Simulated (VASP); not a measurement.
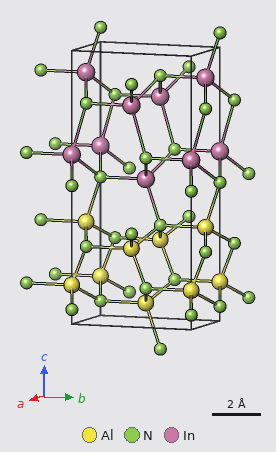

Starting structure of an interface cell of composition AlInN2. The picture is a ball-and-stick view of the cell of the calculation, seen slightly off an axis.

The run lets the atoms and part of the cell move.

These are results of VASP 6.6.1, Kohn-Sham DFT of a periodic cell, LDA, VASP PAW LDA potentials, recommended, not measurements.

Input file:
```
SYSTEM = AlInN2
PREC = Accurate
ENCUT = 220
EDIFF = 1E-6
ISMEAR = 0
SIGMA = 0.05
LREAL = .False.
LASPH = .True.
NELM = 80
ALGO = Fast
ISIF = 3
LWAVE = .False.
LCHARG = .False.
GGA = CA
IBRION = 2
NSW = 60
EDIFFG = -0.02
LATTICE_CONSTRAINTS = .FALSE. .FALSE. .TRUE.
KPAR = 2
```

Launched with:
```bash
cat potpaw_LDA.64/Al/POTCAR potpaw_LDA.64/N/POTCAR potpaw_LDA.64/In_d/POTCAR > POTCAR
mpirun -np 8 vasp_std > vasp.out
```

The structure:
```xyz
16
Lattice="3.3323 0.0000 0.0000 0.0000 5.3983 0.0000 0.0000 0.0000 11.6064" Properties=species:S:1:pos:R:3 pbc="T T T"
Al    0.0000    0.0000    1.6621
Al    1.6661    0.0000    4.1554
Al    1.6661    2.6992    0.8311
Al    0.0000    2.6992    3.3243
N     0.0000    3.3578    1.6621
N     1.6661    3.3578    4.1554
N     1.6661    0.6586    0.8311
N     0.0000    0.6586    3.3243
N     0.0000    3.3578    7.1931
N     1.6661    3.3578   10.5031
N     1.6661    0.6586    6.0898
N     0.0000    0.6586    9.3998
In    0.0000    0.0000    7.1931
In    1.6661    0.0000   10.5031
In    1.6661    2.6992    6.0898
In    0.0000    2.6992    9.3998
```

Q: Predict the outcome.

A: After 36 geometry steps the energy has fallen by 6.299 eV per cell of the calculation. The largest force component goes from 2.3 to 0.011 eV/Å. The pressure goes from −58.03 to −29.26 GPa. The largest moves relative to the cell, 0.31 Å, are those of N atoms. By element the largest moves are N 0.31 Å, In 0.17 Å, Al 0.13 Å. Cell: a unchanged at 3.332 Å, b unchanged at 5.398 Å, c 11.606 → 10.113 Å (−12.9 %). Volume −12.9 %. Among the contacts that change: In–N 2.303 → 2.036 Å, Al–N 2.043 → 1.784 Å, Al–N 2.041 → 1.943 Å, In–N 2.104 → 2.017 Å. Bond angles that change, for instance: Al–N–In 106.9° → 93.8°, Al–N–Al 105.6° → 93.9°, N–Al–N 105.6° → 95.5°. At step 1 the optimiser overshot: the energy rose above the start, and later steps came back. The volume changes by over a tenth within one run on a fixed set of plane waves, so the end point should be relaxed again from the new cell.

The end point in the same view:

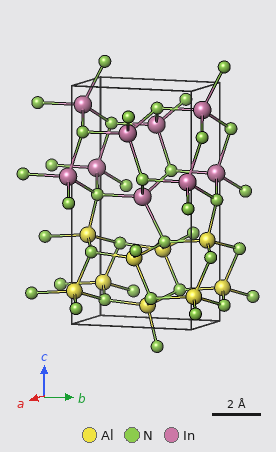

Run time: the LDA cell relaxation behind this (16 atoms in its input) took 1.8 min (wall time) on 8 MPI ranks of AMD EPYC 7R13 (Zen 3). The host was shared with other jobs.

A second look at the settings:

There is a fault in the input of the VASP run above. ENCUT = 220 eV lies below the default cutoff (ENMAX) of the N potential. An incomplete basis shows most in the stress, where it acts as a false pressure (Pulay stress), and so also in a relaxed cell. The usual choice for stresses is about 1.3 times the largest ENMAX.

The run was repeated with this line in the INCAR, all else as before:

```
ENCUT = 520
```

|  | first run | second run |
| --- | --- | --- |
| relaxed volume per atom (Å³) | 11.37 | 12.83 |
| relaxed length of the third cell vector (Å) | 10.113 | 11.415 |

With the change the relaxed volume per atom grows by 1.46 Å³ (13 %). As far as this setting goes, the second run's values are the better ones. The other settings and the input cell are as before, and weren't tested. Both runs hold part of the cell fixed (LATTICE_CONSTRAINTS).

Both runs used VASP 6.6.1, the later one in a build with local bug fixes that don't change this comparison. The second took 12 min on one core of an Intel Xeon 6975P-C, on a shared host.
